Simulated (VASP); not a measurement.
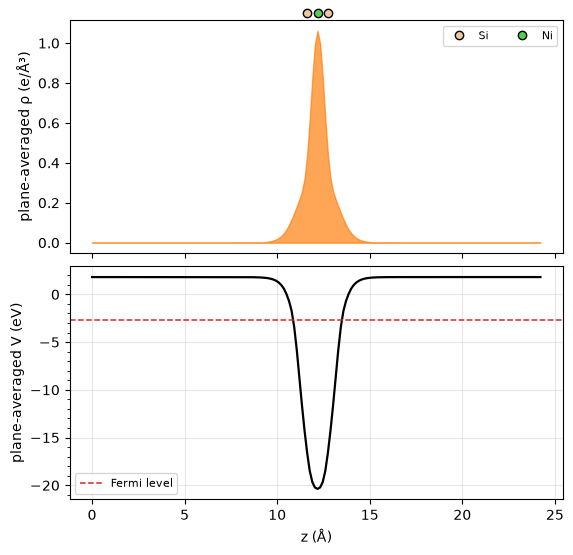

The picture shows: Si2Ni (slab). Plane average of the electrostatic potential (local pseudopotential plus Hartree) felt by an electron and of the valence electron density across the slab. Circles mark the heights of the atoms.

Theory: Kohn-Sham DFT of a periodic cell, PBE, VASP PAW PBE potentials, recommended in VASP.

```
Si Ni
1.0
     3.86690    0.00000    0.00000
    -1.93345    3.34883    0.00000
     0.00000    0.00000   24.35874
Si Ni
2 1
Cartesian
  0.0000 0.0000 11.6026
  0.0000 2.2326 12.7562
  1.9335 1.1163 12.1794
```

How far above the Fermi level of the calculation is the vacuum level?

4.5 eV.

What are the slab's thickness and the vacuum gap?

The outermost nuclei are 1.2 Å apart, in 3 atomic planes; the empty part of the cell is 23.2 Å wide.

Timing: the VASP run behind this took 19 s of wall time on 2 MPI ranks of Intel Xeon 6975P-C (Granite Rapids). The command was `mpirun -np 2 vasp_std > vasp.out`. The host was shared, so the time is rough.

Follow-up:

A setting needs another look in the VASP run above. ENCUT = 240 eV lies below the default cutoff (ENMAX) of the Ni potential. An incomplete basis shows most in the stress, where it acts as a false pressure (Pulay stress), and so also in a relaxed cell. The usual choice for stresses is about 1.3 times the largest ENMAX.

So the calculation was run again with this line in the INCAR, all else as before:

```
ENCUT = 360
```

|  | first run | second run |
| --- | --- | --- |
| pressure (GPa) | -0.98 | -0.24 |

With the change the pressure rises by 0.74 GPa. As far as this setting goes, the second run's values are the better ones. The other settings and the input cell are as before, and weren't tested.

Both runs used VASP 6.6.1, the later one in a build with local bug fixes that don't change this comparison. The second took 36 s on one core of an Intel Xeon 6975P-C, on a shared host.
